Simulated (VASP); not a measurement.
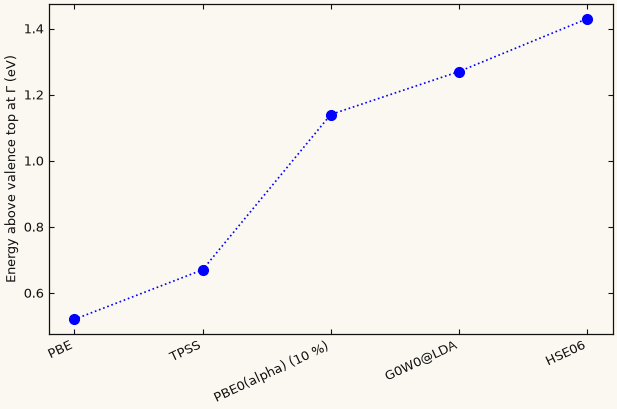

Lowest conduction level at Γ, counted from the valence-band top at Γ, by several methods on one cell of zincblende GaAs, space group F-43m, 2 atoms in the primitive cell; cubic a = 5.654 Å. All runs are without spin-orbit coupling and carry no moments.

```csv
method,program,Γ (eV)
PBE,VASP,0.52
TPSS,VASP,0.67
PBE0(alpha) (10 %),VASP,1.14
G0W0@LDA,VASP,1.27
HSE06,VASP,1.43
```

**What does G0W0@PBE give? It was run as: PBE, VASP PAW PBE potentials, release 64 (As_GW, Ga_d_GW), 5×5×5 k mesh, 520 eV cutoff, Gaussian smearing of 0.01 eV (VASP 6.6.1), G0W0 with GW iterations 1, cutoff of the response function 260 eV, empty bands 271 and frequency points 72.**

It starts from PBE, whose row gives 0.52 eV at Γ. G0W0@PBE gives 1.34 eV at Γ, which is +0.82 eV from PBE at Γ.

**How do the methods rank at Γ?**

From low to high: PBE 0.52, TPSS 0.67, PBE0(alpha) (10 %) 1.14, G0W0@LDA 1.27, G0W0@PBE 1.34, HSE06 1.43 eV. Too close to rank are G0W0@LDA against G0W0@PBE (different potentials, meshes, cutoffs and GW settings) and G0W0@PBE against HSE06 (different potentials and meshes).

Settings. PBE: VASP PAW PBE potentials, release 64 (As, Ga_d), 8×8×8 k mesh, 520 eV cutoff, Gaussian smearing of 0.027 eV (VASP 6.6.1). TPSS: VASP PAW PBE potentials, release 64 (As, Ga_d), 8×8×8 k mesh, 520 eV cutoff, Fermi-Dirac smearing of 0.05 eV (VASP 6.6.1). PBE0(alpha) (10 %): VASP PAW PBE potentials, release 64 (As, Ga_d), 4×4×4 k mesh, 520 eV cutoff, Fermi-Dirac smearing of 0.05 eV (VASP 6.6.1). G0W0@LDA: LDA, VASP PAW LDA potentials, release 64 (As_GW, Ga_d_GW), 4×4×4 k mesh, 500 eV cutoff, Gaussian smearing of 0.01 eV (VASP), G0W0 with GW iterations 1, cutoff of the response function 200 eV, frequency points 50 and empty bands 290. HSE06: VASP PAW PBE potentials, release 64 (As, Ga_d), 6×6×6 k mesh, 520 eV cutoff, Gaussian smearing of 0.02 eV (VASP 6.6.1).

These are six of the 49 methods that were run on this cell. Runs that lie over 0.07 eV from the median of the programs for their method weren't drawn. Spin-orbit coupling is left out, which matters for As. TPSS, PBE0(alpha) (10 %) and HSE06: the PAW data sets were made with another functional. LDA, GGA and most meta-GGA functionals understate gaps. G0W0@LDA and G0W0@PBE: screening cutoff and mesh are small and nothing is extrapolated, so the quasiparticle values aren't converged. PBE0(alpha) (10 %): the k mesh is coarse, so the values aren't converged, least of all with exact exchange. G0W0@LDA: the k mesh is coarse, so the values aren't converged. HSE06: the k mesh is thin for exact exchange. The GW runs differ in bands or cutoffs. The GW values are at finite bands, cutoffs and mesh, short of the basis limit.

Timing: 6 timed runs behind this (inputs of 2 atoms) took 25 s to 36 min of wall time each (median 3.4 min), on 1 to 4 MPI ranks of various Intel Xeon processors. Among them: PBE single point, 25 s on one MPI rank; TPSS band structure, 3.1 min on one MPI rank; PBE0(alpha) single point, 3.8 min on one MPI rank; HSE06 band structure, 36 min on 4 MPI ranks. Launch command of the longest: `mpirun -np 4 vasp_std > vasp.out`. Each time covers all that its run computed. The hosts were shared with other jobs.

Refining the calculation:

The output of one of the VASP runs behind these results (GaAs, GW on LDA, 4×4×4 mesh) holds a warning:

```
Automatic setting of frequency mesh for GW failed. Frequency mesh
properly not suitable for determining QP energies. Consider
increasing number of kpoints.
```

The frequency grid, with NOMEGA = 50 and OMEGAMAX left to VASP, is too coarse for a Kohn–Sham gap of 0.31 eV. The warning speaks of k-points, but it appears when OMEGAMAX/NOMEGA is more than about half the Kohn–Sham gap, and a denser frequency grid ends it on the same k mesh.

The run was repeated with these lines in the INCAR, and nothing else changed:

```
NOMEGA = 224
OMEGAMAX = 30
```

The warning no longer appears. A third run, with NOMEGA = 336, tests whether that is enough.

|  | first run | second run | third run |
| --- | --- | --- | --- |
| quasiparticle gap (eV) | 1.27 | 1.25 | 1.24 |

Here the coarse grid did little harm: the three gaps lie within 0.03 eV. That could only be known by checking. The k mesh, the bands and the response cutoff are unchanged, so this says nothing about their convergence.

All runs used VASP 6.6.1, the later ones in a build with local bug fixes that don't change this comparison. The second took 17 min on one core of an Intel Xeon Platinum 8375C, on a shared host.
